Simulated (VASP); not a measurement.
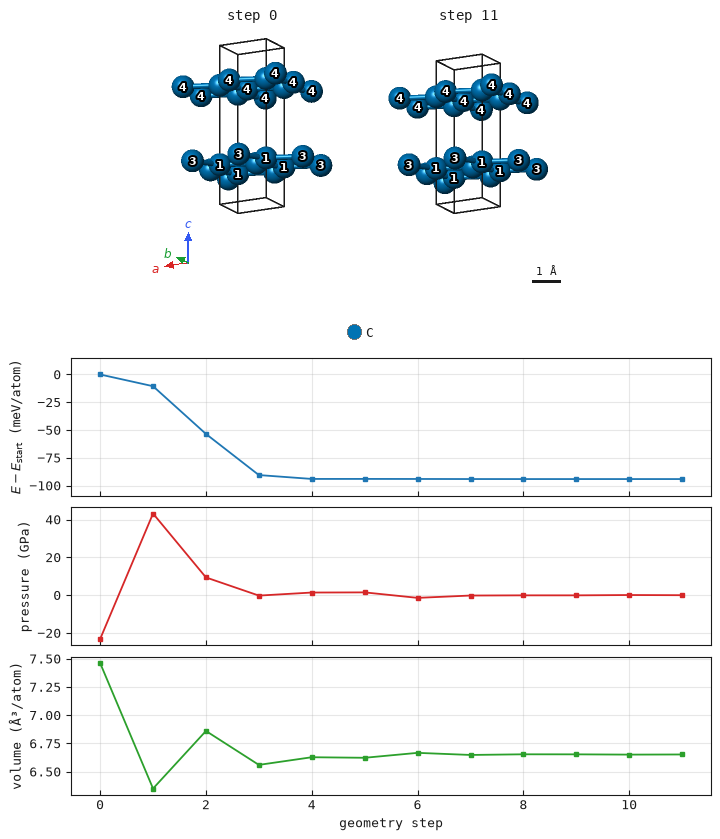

First and last geometry of a relaxation of crystalline C (set up in P6_3/mmc), with the history of the run. A ball-and-stick model of the cell of the calculation, seen from a free direction.

The run lets cell and atoms move.

Computed with VASP, Kohn-Sham DFT of a periodic cell, PBE with D3(BJ), VASP PAW PBE potentials, recommended.

Input file:
```
ALGO = Normal
EDIFF = 1E-7
EDIFFG = -0.002
ENCUT = 250
GGA = PE
IBRION = 2
ISIF = 3
ISMEAR = 0
IVDW = 12
LASPH = T
LCHARG = F
LREAL = F
LWAVE = F
NELM = 80
NSW = 80
PREC = Accurate
SIGMA = 0.02
```

Run as
```bash
cat potpaw_PBE.64/C/POTCAR > POTCAR
mpirun -np 1 vasp_std > vasp.out
```

### Did the run converge, and what did it change?

It converged. No atom moves by more than 0.005 Å relative to the cell. The drawn cell changes as follows: a = b 2.423 → 2.407 Å (−0.7 %), c 5.871 → 5.303 Å (−9.7 %); the volume changes by −10.8 %. Some distances before and after: C–C 1.399 → 1.390 Å. The space group stays P6_3/mmc (No. 194). Over 11 geometry steps the energy falls by 94.1 meV per atom. All forces vanish by symmetry, so only the cell relaxes. The pressure goes from −23.18 to 0.00 GPa. The volume changes by over a tenth within one run on a fixed set of plane waves, so the end point should be relaxed again from the new cell. It ran on 1 thread of Intel(R) Xeon(R) Platinum 8488C (Sapphire Rapids) (shared host).

| step | E − E(0), meV/atom | pressure, GPa | volume, Å³/atom |
| --- | --- | --- | --- |
| 0 | 0.00 | -23.18 | 7.462 |
| 1 | -10.55 | 43.16 | 6.351 |
| 2 | -53.51 | 9.39 | 6.861 |
| 3 | -90.52 | -0.21 | 6.560 |
| 4 | -94.00 | 1.40 | 6.628 |
| 5 | -93.98 | 1.48 | 6.623 |
| 6 | -94.03 | -1.41 | 6.667 |
| 7 | -94.10 | -0.18 | 6.648 |
| 8 | -94.11 | -0.08 | 6.654 |
| 9 | -94.11 | -0.08 | 6.654 |
| 10 | -94.11 | 0.09 | 6.651 |
| 11 | -94.11 | 0.00 | 6.653 |

Cost: the PBE+D3(BJ) cell relaxation behind this (4 atoms in its input) took 40 s on one MPI rank of Intel Xeon Platinum 8488C (Sapphire Rapids). The machine was shared, so the time is rough.

A second look at the settings:

There is a fault in the input of the VASP run above. ENCUT = 250 eV lies below the default cutoff (ENMAX) of the C potential. An incomplete basis shows most in the stress, where it acts as a false pressure (Pulay stress), and so also in a relaxed cell. The usual choice for stresses is about 1.3 times the largest ENMAX.

The run was repeated with this line in the INCAR, all else as before:

```
ENCUT = 520
```

|  | first run | second run |
| --- | --- | --- |
| relaxed volume per atom (Å³) | 6.65 | 8.66 |
| relaxed length of the first cell vector (Å) | 2.407 | 2.466 |
| relaxed length of the third cell vector (Å) | 5.303 | 6.580 |

With the change the relaxed volume per atom grows by 2.01 Å³ (30 %). As far as this setting goes, the second run's values are the better ones. But the second run ends far from its input cell, whose plane waves it kept, so it should be relaxed again from there. The other settings and the input cell are as before, and weren't tested. The table's cell vectors are those of the input file, which needn't be the axes named or drawn above.

Both runs used VASP 6.6.1, the later one in a build with local bug fixes that don't change this comparison. The second took 84 s on one core of an Intel Xeon 6975P-C, on a shared host.
